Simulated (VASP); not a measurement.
# Run report: Ga₃Sb, geometry relaxation (part 5 of 6)

Continued. System: Ga₃Sb (P1, 8 atoms in the cell). Method: Kohn-Sham DFT of a periodic cell, PBE, VASP PAW PBE potentials, recommended, no spin polarisation (VASP 6.6.1); cutoff 520 eV, 5×3×5 k-mesh, Gaussian smearing of 0.15 eV. The structure was built on a prototype by a generator; it need not be a known phase.

Geometry of the input (Å; fractional positions):
```
4.2242  0.0514  0.0745
0.1027  8.6056  -0.0166
0.0839  -0.0093  4.7032
Ga 0.9935  0.2610  0.5186
Ga 0.0155  0.7731  0.4746
Ga 0.6035  0.0034  0.5292
Ga 0.4461  0.5278  0.5093
Ga 0.9848  0.0237  0.0527
Ga 0.9771  0.4958  0.0357
Sb 0.5498  0.2194  0.9938
Sb 0.4969  0.7271  0.9489
```

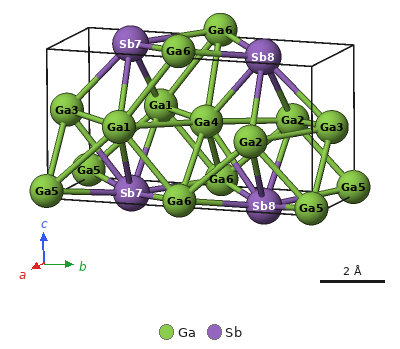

**Figure 1.** The geometry at step 9, counting from 0 (ball-and-stick view of the cell of the calculation, seen slightly off an axis; atoms are numbered from 1 in the order of the input).

Parts of OUTCAR, continued:
```
     49       8.2416      0.00000
     50       8.5877      0.00000
     51       8.8205      0.00000
     52       9.5503      0.00000

 k-point     5 :       0.2000    0.3333   -0.0000
  band No.  band energies     occupation
      1      -9.0232      2.00000
      2      -9.0006      2.00000
      3      -8.9877      2.00000
      4      -8.9819      2.00000
      5      -8.9791      2.00000
      6      -8.9645      2.00000
      7      -8.9535      2.00000
      8      -8.9489      2.00000
      9      -8.9431      2.00000
     10      -8.9280      2.00000
     11      -8.9148      2.00000
     12      -8.9089      2.00000
     13      -8.9032      2.00000
     14      -8.8979      2.00000
     15      -8.8710      2.00000
     16      -8.8699      2.00000
     17      -8.8579      2.00000
     18      -8.8567      2.00000
     19      -8.8507      2.00000
     20      -8.8412      2.00000
     21      -8.8363      2.00000
     22      -8.8324      2.00000
     23      -8.8291      2.00000
     24      -8.8153      2.00000
     25      -8.8096      2.00000
     26      -8.7978      2.00000
     27      -8.7921      2.00000
     28      -8.7835      2.00000
     29      -8.7803      2.00000
     30      -8.7717      2.00000
     31      -5.0717      2.00000
     32      -4.5243      2.00000
     33      -1.4073      2.00000
     34      -0.3162      2.00000
     35       0.9542      2.00000
     36       1.1104      2.00000
     37       1.5418      2.00000
     38       2.0093      2.00000
     39       2.6055      2.00000
     40       3.2348      2.00000
     41       4.7350      2.00000
     42       4.8890      2.00000
     43       5.4154      2.00000
     44       6.1455      0.08660
     45       6.2374      0.00989
     46       6.5456      0.00000
     47       7.0924      0.00000
     48       7.6044      0.00000
     49       7.9700      0.00000
     50       8.5784      0.00000
     51       8.7626      0.00000
     52       8.8385      0.00000

 [... the levels of 18 k-points are left out ...]

 k-point    24 :      -0.0000    0.0000    0.4000
  band No.  band energies     occupation
      1      -9.0523      2.00000
      2      -8.9945      2.00000
      3      -8.9732      2.00000
      4      -8.9584      2.00000
      5      -8.9524      2.00000
      6      -8.9423      2.00000
      7      -8.9380      2.00000
      8      -8.9305      2.00000
      9      -8.9248      2.00000
     10      -8.9175      2.00000
     11      -8.9107      2.00000
     12      -8.9067      2.00000
     13      -8.9038      2.00000
     14      -8.8893      2.00000
     15      -8.8846      2.00000
     16      -8.8776      2.00000
     17      -8.8754      2.00000
     18      -8.8677      2.00000
     19      -8.8539      2.00000
     20      -8.8447      2.00000
     21      -8.8371      2.00000
     22      -8.8361      2.00000
     23      -8.8313      2.00000
     24      -8.8292      2.00000
     25      -8.8218      2.00000
     26      -8.8171      2.00000
     27      -8.8152      2.00000
     28      -8.8113      2.00000
     29      -8.7955      2.00000
     30      -8.7385      2.00000
     31      -4.8452      2.00000
     32      -3.7554      2.00000
     33      -2.6787      2.00000
     34      -1.6014      2.00000
     35      -0.8501      2.00000
     36      -0.2440      2.00000
     37       2.6396      2.00000
     38       3.6726      2.00000
     39       4.0811      2.00000
     40       4.5464      2.00000
     41       5.4394      2.00000
     42       5.7577      1.94800
     43       6.2627      0.00483
     44       6.4521      0.00000
     45       6.8034      0.00000
     46       6.9762      0.00000
     47       7.4751      0.00000
     48       7.6999      0.00000
     49       7.7542      0.00000
     50       8.0687      0.00000
     51       8.3638      0.00000
     52       8.4693      0.00000

 [... further k-points ...]

------------------------ aborting loop because EDIFF is reached ----------------------------------------

  FORCE on cell =-STRESS in cart. coord.  units (eV):
  Direction    XX          YY          ZZ          XY          YZ          ZX
  --------------------------------------------------------------------------------------
  -------------------------------------------------------------------------------------
  Total       -0.0468831     -0.1117476     -0.0795311      0.0558150      0.0020498      0.1012772
  in kB       -0.4251844     -1.0134425     -0.7212696      0.5061883      0.0185901      0.9184864
  external PRESSURE =      -0.7199655 kB  Pullay stress =       0.0000000 kB

 VOLUME and BASIS-vectors are now :
 -----------------------------------------------------------------------------
  energy-cutoff  :      520.00
  volume of cell :      176.66
      direct lattice vectors                 reciprocal lattice vectors
     4.161102474 -0.005262589  0.089463818     0.240426225  0.000270708 -0.004881712
    -0.009707547  8.703573585  0.004542447     0.000147147  0.114895543 -0.000085461
     0.099084814  0.003503052  4.880160502    -0.004407666 -0.000111907  0.205000865

 POSITION                                       TOTAL-FORCE (eV/Angst)
 -----------------------------------------------------------------------------------
      0.08652      2.35107      2.49092         0.002663      0.009154     -0.011205
      0.14230      6.71050      2.43128        -0.009755      0.007846      0.012298
      2.18777      0.15066      2.55404        -0.011469      0.016318     -0.000298
      2.13877      4.44929      2.50116         0.007214      0.007393      0.008631
     -0.00277      8.62544      0.21124         0.021832      0.002950     -0.014161
      0.01087      4.29280      0.20328        -0.011374     -0.017608     -0.009922
      2.19132      2.08261      4.87593         0.001801     -0.014857      0.009305
      2.21099      6.42826      4.76243        -0.000911     -0.011197      0.005353
 -----------------------------------------------------------------------------------
    total drift:                                0.039498     -0.053939     -0.039263

  FREE ENERGIE OF THE ION-ELECTRON SYSTEM (eV)
  ---------------------------------------------------
  free  energy   TOTEN  =       -25.2588098520 eV

  energy  without entropy=      -25.2266664795  energy(sigma->0) =      -25.24273817

 reached required accuracy - stopping structural energy minimisation
```

CONTCAR:
```
Ga3Sb
   1.00000000000000
     4.1611024740020914   -0.0052625886078935    0.0894638176898984
    -0.0097075469819054    8.7035735854256409    0.0045424467217521
     0.0990848142059248    0.0035030517792781    4.8801605023730428
  Ga              Sb
     6     2
Direct
     0.0092780113525587    0.2699273463248892    0.5099955596384710
     0.0241596222453747    0.7708197101380758    0.4970373084684898
     0.5135694118764285    0.0174142414947174    0.5139207381141153
     0.5032098055271408    0.5113045715155272    0.5028160531472259
     0.0006384989474500    0.9910065228349313    0.0423512083174299
     0.0027837502931182    0.4932082429204749    0.0411432811384307
     0.5036113077094212    0.2391885683334439    0.9896775410661725
     0.5100712920485090    0.7384968664379302    0.9658372801096613

  0.00000000E+00  0.00000000E+00  0.00000000E+00
  0.00000000E+00  0.00000000E+00  0.00000000E+00
  0.00000000E+00  0.00000000E+00  0.00000000E+00
  0.00000000E+00  0.00000000E+00  0.00000000E+00
  0.00000000E+00  0.00000000E+00  0.00000000E+00
  0.00000000E+00  0.00000000E+00  0.00000000E+00
  0.00000000E+00  0.00000000E+00  0.00000000E+00
  0.00000000E+00  0.00000000E+00  0.00000000E+00
```

Trajectory as extended XYZ (Å, eV, eV/Å), 46 frames, from step=0 to step=45:
```
8
Lattice="4.2242 0.0514 0.0745 0.1027 8.6056 -0.0166 0.0839 -0.0093 4.7032" Properties=species:S:1:pos:R:3:forces:R:3 step=0 energy=-24.42247
Ga    4.2671    2.2926    2.5087    0.4843   0.5932  -0.1613
Ga    0.1849    6.6497    2.2204    0.1424  -0.0146  -0.1448
Ga    2.5942    0.0554    2.5338   -0.7132  -0.0904   0.0466
Ga    1.9812    4.5598    2.4199    0.0130  -0.8065  -0.5108
Ga    4.1667    0.2537    0.3207    1.7779  -1.6992   0.1784
Ga    4.1814    4.3168    0.2326    0.1566  -0.2115   0.1428
Sb    2.4284    1.9071    4.7113   -1.9776   1.5249  -0.0651
Sb    2.2534    6.2741    4.4877    0.1166   0.7041   0.5142
8
Lattice="4.3376 -0.0356 0.0737 -0.0755 8.8792 0.0113 0.0828 0.0042 4.8473" Properties=species:S:1:pos:R:3:forces:R:3 step=1 energy=-25.02314
Ga    4.3561    2.3137    2.5820    0.1948   0.2440  -0.0572
Ga    0.0554    6.8654    2.3032    0.0878  -0.0456  -0.0140
Ga    2.6262    0.0072    2.6120   -0.3494   0.0087   0.0653
Ga    1.9386    4.6320    2.4822    0.0515  -0.2815  -0.1452
Ga    0.0264    0.1245    0.2630    0.2363  -0.3422  -0.0181
Ga    4.2118    4.3573    0.2579    0.0092  -0.0015   0.0595
Sb    2.3510    2.0107    4.8573   -0.3575   0.2037  -0.0308
Sb    2.1841    6.4777    4.6701    0.1272   0.2145   0.1405
8
Lattice="4.3398 -0.0373 0.0737 -0.0790 8.8846 0.0119 0.0827 0.0044 4.8501" Properties=species:S:1:pos:R:3:forces:R:3 step=2 energy=-25.02381
Ga    4.3579    2.3141    2.5835    0.1926   0.2434  -0.0593
Ga    0.0529    6.8696    2.3048    0.0848  -0.0453  -0.0147
Ga    2.6268    0.0063    2.6136   -0.3422   0.0123   0.0691
Ga    1.9378    4.6334    2.4834    0.0514  -0.2722  -0.1402
Ga    0.0280    0.1230    0.2633    0.2264  -0.3400  -0.0190
Ga    4.2124    4.3581    0.2584    0.0116  -0.0020   0.0613
Sb    2.3495    2.0127    4.8601   -0.3445   0.1958  -0.0368
Sb    2.1828    6.4816    4.6736    0.1199   0.2080   0.1394
8
Lattice="4.2917 -0.0472 0.0679 -0.0989 8.8287 0.0174 0.0760 0.0073 4.8154" Properties=species:S:1:pos:R:3:forces:R:3 step=3 energy=-25.09355
Ga    0.0200    2.3515    2.4900    0.1753   0.1889  -0.0453
Ga    0.0379    6.8253    2.2915    0.0893  -0.0355   0.0047
Ga    2.5761    0.0021    2.5952   -0.3059   0.0267   0.0224
Ga    1.9051    4.5857    2.4580    0.0580  -0.2258  -0.1008
Ga    0.0432    0.1009    0.2611    0.1293  -0.3136  -0.0106
Ga    4.1562    4.3201    0.2576    0.0249  -0.0049   0.0489
Sb    2.2906    2.0114    4.8220   -0.2798   0.1808  -0.0309
Sb    2.1439    6.4506    4.6499    0.1089   0.1833   0.1116
8
Lattice="4.2176 -0.0624 0.0591 -0.1297 8.7425 0.0261 0.0656 0.0116 4.7619" Properties=species:S:1:pos:R:3:forces:R:3 step=4 energy=-25.13219
Ga    0.0225    2.3514    2.4595    0.1110   0.1199  -0.0457
Ga    0.0147    6.7570    2.2709    0.0709  -0.0256   0.0364
Ga    2.4984   -0.0042    2.5670   -0.2501   0.0583  -0.0222
Ga    1.8546    4.5124    2.4190    0.1171  -0.1354  -0.0416
Ga    0.0662    0.0672    0.2575   -0.0315  -0.2676  -0.0355
Ga    4.0695    4.2617    0.2563    0.0415  -0.0080   0.0261
Sb    2.2004    2.0094    4.7633   -0.1510   0.1497  -0.0077
Sb    2.0836    6.4025    4.6133    0.0921   0.1088   0.0903
8
Lattice="4.2310 -0.0597 0.0607 -0.1241 8.7580 0.0245 0.0675 0.0108 4.7716" Properties=species:S:1:pos:R:3:forces:R:3 step=5 energy=-25.13166
Ga    0.0220    2.3514    2.4650    0.1360   0.1588  -0.0492
Ga    0.0189    6.7693    2.2746    0.0819  -0.0269   0.0317
Ga    2.5125   -0.0031    2.5721   -0.2913   0.0623  -0.0064
Ga    1.8637    4.5257    2.4261    0.1052  -0.1704  -0.0674
Ga    0.0620    0.0733    0.2581    0.0066  -0.2980  -0.0291
Ga    4.0852    4.2722    0.2565    0.0339  -0.0045   0.0380
Sb    2.2167    2.0098    4.7739   -0.1677   0.1587  -0.0077
Sb    2.0945    6.4112    4.6199    0.0955   0.1201   0.0902
8
Lattice="4.2197 -0.0456 0.0528 -0.0940 8.7938 0.0080 0.0580 0.0019 4.7894" Properties=species:S:1:pos:R:3:forces:R:3 step=6 energy=-25.17018
Ga    0.0395    2.3738    2.4648    0.0329   0.0430  -0.0208
Ga    0.0450    6.7902    2.2714    0.0504  -0.0261   0.0482
Ga    2.4729    0.0044    2.5785   -0.2125   0.0926  -0.0083
Ga    1.8774    4.5269    2.4141    0.1326  -0.0773  -0.0088
Ga    0.0710    0.0431    0.2569   -0.0437  -0.1650  -0.0309
Ga    4.0913    4.3027    0.2455    0.0398  -0.0042   0.0006
Sb    2.1859    2.0340    4.7821   -0.0630   0.0795  -0.0141
Sb    2.1112    6.4501    4.6310    0.0635   0.0575   0.0341
8
Lattice="4.2072 -0.0299 0.0440 -0.0604 8.8337 -0.0104 0.0475 -0.0080 4.8092" Properties=species:S:1:pos:R:3:forces:R:3 step=7 energy=-25.18789
Ga    0.0591    2.3990    2.4644   -0.0880  -0.0489   0.0052
Ga    0.0741    6.8134    2.2678    0.0417  -0.0215   0.0559
Ga    2.4288    0.0127    2.5857   -0.1436   0.1219  -0.0264
Ga    1.8925    4.5283    2.4007    0.1619   0.0115   0.0591
Ga    0.0809    0.0092    0.2555   -0.0611  -0.0760  -0.0331
Ga    4.0982    4.3366    0.2333    0.0477   0.0060  -0.0318
Sb    2.1516    2.0609    4.7912    0.0174   0.0187  -0.0153
Sb    2.1299    6.4937    4.6433    0.0240  -0.0117  -0.0136
8
Lattice="4.2045 -0.0264 0.0420 -0.0529 8.8425 -0.0145 0.0452 -0.0102 4.8136" Properties=species:S:1:pos:R:3:forces:R:3 step=8 energy=-25.18884
Ga    0.0634    2.4046    2.4643   -0.1079  -0.0764   0.0045
Ga    0.0805    6.8185    2.2670    0.0336  -0.0261   0.0566
Ga    2.4191    0.0145    2.5873   -0.1248   0.1233  -0.0322
Ga    1.8959    4.5286    2.3977    0.1659   0.0327   0.0767
Ga    0.0830    0.0017    0.2552   -0.0707  -0.0443  -0.0311
Ga    4.0997    4.3441    0.2306    0.0482   0.0060  -0.0333
Sb    2.1440    2.0669    4.7932    0.0336   0.0068  -0.0259
Sb    2.1340    6.5034    4.6460    0.0221  -0.0220  -0.0152
8
Lattice="4.2005 -0.0121 0.0412 -0.0227 8.8049 -0.0430 0.0441 -0.0256 4.8061" Properties=species:S:1:pos:R:3:forces:R:3 step=9 energy=-25.20162
Ga    0.0676    2.3867    2.4513   -0.0837  -0.0652   0.0039
Ga    0.1084    6.7795    2.2462    0.0133  -0.0059   0.0618
Ga    2.3971    0.0251    2.5807   -0.1049   0.1142  -0.0430
Ga    1.9245    4.5042    2.3819    0.1389   0.0171   0.0574
Ga    0.0580    8.7923    0.2087   -0.0671  -0.0295  -0.0156
Ga    4.1153    4.3392    0.2142    0.0500  -0.0088  -0.0415
Sb    2.1429    2.0564    4.7760    0.0287  -0.0024  -0.0106
Sb    2.1581    6.4712    4.6196    0.0247  -0.0194  -0.0123
8
Lattice="4.1996 -0.0091 0.0410 -0.0163 8.7969 -0.0491 0.0439 -0.0288 4.8045" Properties=species:S:1:pos:R:3:forces:R:3 step=10 energy=-25.20356
Ga    0.0685    2.3829    2.4486   -0.0768  -0.0640   0.0013
Ga    0.1143    6.7713    2.2418    0.0111  -0.0075   0.0614
Ga    2.3924    0.0273    2.5793   -0.0987   0.1172  -0.0386
Ga    1.9306    4.4990    2.3785    0.1305   0.0138   0.0527
Ga    0.0639    8.7813    0.2019   -0.0660  -0.0316  -0.0168
Ga    4.1186    4.3381    0.2108    0.0535  -0.0083  -0.0345
Sb    2.1426    2.0542    4.7724    0.0246   0.0073  -0.0074
Sb    2.1633    6.4643    4.6140    0.0218  -0.0268  -0.0181
8
Lattice="4.1979 -0.0030 0.0406 -0.0034 8.7809 -0.0612 0.0434 -0.0353 4.8013" Properties=species:S:1:pos:R:3:forces:R:3 step=11 energy=-25.20681
Ga    0.0703    2.3752    2.4431   -0.0782  -0.0613   0.0029
Ga    0.1262    6.7547    2.2330   -0.0038   0.0041   0.0685
Ga    2.3831    0.0318    2.5766   -0.0966   0.1095  -0.0440
Ga    1.9428    4.4886    2.3718    0.1373  -0.0097   0.0523
Ga    0.0757    8.7593    0.1884   -0.0657  -0.0294  -0.0251
Ga    4.1252    4.3361    0.2038    0.0542   0.0016  -0.0269
Sb    2.1422    2.0498    4.7651    0.0349  -0.0015  -0.0109
Sb    2.1735    6.4507    4.6027    0.0179  -0.0133  -0.0167
8
Lattice="4.1945 0.0092 0.0399 0.0223 8.7489 -0.0855 0.0425 -0.0484 4.7949" Properties=species:S:1:pos:R:3:forces:R:3 step=12 energy=-25.20969
Ga    0.0739    2.3600    2.4321   -0.0667  -0.0565  -0.0057
Ga    0.1498    6.7217    2.2153   -0.0247   0.0084   0.0650
Ga    2.3645    0.0407    2.5709   -0.0859   0.0974  -0.0590
Ga    1.9671    4.4679    2.3583    0.1352  -0.0259   0.0539
Ga    0.0993    8.7153    0.1613   -0.0663   0.0080  -0.0234
Ga    4.1385    4.3319    0.1899    0.0675  -0.0097  -0.0132
Sb    2.1412    2.0408    4.7505    0.0338  -0.0033  -0.0032
Sb    2.1940    6.4233    4.5803    0.0070  -0.0185  -0.0145
8
Lattice="4.1956 0.0052 0.0401 0.0138 8.7594 -0.0775 0.0428 -0.0441 4.7970" Properties=species:S:1:pos:R:3:forces:R:3 step=13 energy=-25.20925
Ga    0.0727    2.3650    2.4357   -0.0760  -0.0551  -0.0056
Ga    0.1420    6.7325    2.2211   -0.0061   0.0010   0.0785
Ga    2.3707    0.0377    2.5728   -0.1258   0.1257  -0.0579
Ga    1.9591    4.4747    2.3628    0.1644  -0.0259   0.0581
Ga    0.0916    8.7298    0.1702   -0.0715  -0.0271  -0.0281
Ga    4.1341    4.3333    0.1945    0.0731   0.0000  -0.0212
Sb    2.1416    2.0438    4.7553    0.0312  -0.0024  -0.0108
Sb    2.1873    6.4323    4.5877    0.0107  -0.0162  -0.0130
8
Lattice="4.1949 0.0077 0.0400 0.0192 8.7527 -0.0825 0.0426 -0.0468 4.7957" Properties=species:S:1:pos:R:3:forces:R:3 step=14 energy=-25.20960
Ga    0.0735    2.3618    2.4334   -0.0635  -0.0590  -0.0034
Ga    0.1470    6.7256    2.2174   -0.0228   0.0053   0.0625
Ga    2.3668    0.0396    2.5716   -0.0817   0.0961  -0.0552
Ga    1.9642    4.4704    2.3600    0.1266  -0.0212   0.0516
Ga    0.0965    8.7206    0.1645   -0.0653   0.0120  -0.0204
Ga    4.1369    4.3324    0.1916    0.0652  -0.0099  -0.0132
Sb    2.1414    2.0419    4.7523    0.0310  -0.0029  -0.0067
Sb    2.1916    6.4266    4.5830    0.0104  -0.0204  -0.0151
8
Lattice="4.2025 -0.0027 0.0391 -0.0024 8.7344 -0.1015 0.0416 -0.0570 4.8168" Properties=species:S:1:pos:R:3:forces:R:3 step=15 energy=-25.22259
Ga    0.0586    2.3457    2.4378   -0.0405  -0.0369  -0.0005
Ga    0.1313    6.7048    2.2223   -0.0294   0.0241   0.0651
Ga    2.3492    0.0451    2.5754   -0.0652   0.0400  -0.0673
Ga    1.9791    4.4462    2.3674    0.1223  -0.0158   0.0305
Ga    0.0672    8.6935    0.1426   -0.0569   0.0086  -0.0249
Ga    4.1432    4.3118    0.1801    0.0606  -0.0055   0.0011
Sb    2.1385    2.0263    4.7658    0.0098  -0.0039   0.0066
Sb    2.1829    6.3980    4.5889   -0.0006  -0.0107  -0.0107
8
Lattice="4.2064 -0.0081 0.0387 -0.0134 8.7250 -0.1111 0.0411 -0.0622 4.8275" Properties=species:S:1:pos:R:3:forces:R:3 step=16 energy=-25.22687
Ga    0.0510    2.3375    2.4401   -0.0181  -0.0298  -0.0030
Ga    0.1234    6.6942    2.2248   -0.0250   0.0220   0.0603
Ga    2.3402    0.0479    2.5773   -0.0758   0.0209  -0.0621
Ga    1.9867    4.4339    2.3712    0.1203  -0.0091   0.0163
Ga    0.0522    8.6797    0.1315   -0.0580   0.0029  -0.0194
Ga    4.1465    4.3012    0.1743    0.0509   0.0002   0.0061
Sb    2.1371    2.0184    4.7727    0.0057  -0.0004   0.0112
Sb    2.1785    6.3834    4.5920    0.0000  -0.0068  -0.0094
8
Lattice="4.2142 -0.0187 0.0378 -0.0354 8.7063 -0.1304 0.0401 -0.0726 4.8490" Properties=species:S:1:pos:R:3:forces:R:3 step=17 energy=-25.23060
Ga    0.0358    2.3212    2.4446   -0.0045  -0.0086  -0.0115
Ga    0.1074    6.6730    2.2298   -0.0258   0.0175   0.0370
Ga    2.3221    0.0535    2.5810   -0.0592  -0.0358  -0.0896
Ga    2.0021    4.4092    2.3789    0.0813  -0.0041  -0.0089
Ga    0.0223    8.6522    0.1091   -0.0478   0.0128   0.0050
Ga    4.1530    4.2802    0.1626    0.0563   0.0021   0.0215
Sb    2.1342    2.0026    4.7865   -0.0075   0.0157   0.0267
Sb    2.1696    6.3542    4.5980    0.0072   0.0003   0.0199
```

(Continued in part 6 of 6.)

Cost: the PBE cell relaxation behind this (8 atoms in its input) needed 19 min (wall time) on 4 MPI ranks of Intel Xeon Platinum 8259CL (Skylake/Cascade Lake). The command was `mpirun -np 4 vasp_std > vasp.out`. The host was shared, so the time is rough.

Refining the calculation:

The output of the VASP run above holds a warning:

```
You have a (more or less) 'small supercell' and for smaller cells
it is recommended to use the reciprocal-space projection scheme!
The real-space optimization is not efficient for small cells and it
is also less accurate ...
Therefore, set LREAL=.FALSE. in the INCAR file.
```

LREAL = Auto evaluates the projectors on a real-space grid. That approximation is meant to save time in large cells, and LREAL = .FALSE. avoids its error.

The run was repeated with this line in the INCAR, all else as before:

```
LREAL = .FALSE.
```

The warning no longer appears.

|  | first run | second run |
| --- | --- | --- |
| energy per atom, σ → 0 (eV) | -3.1553 | -3.1551 |
| relaxed volume per atom (Å³) | 22.08 | 22.03 |

Here the values hardly move, which could only be known by checking.

Both runs used VASP 6.6.1, the later one in a build with local bug fixes that don't change this comparison. The second took 37 min on one core of an Intel Xeon 6975P-C, on a shared host.
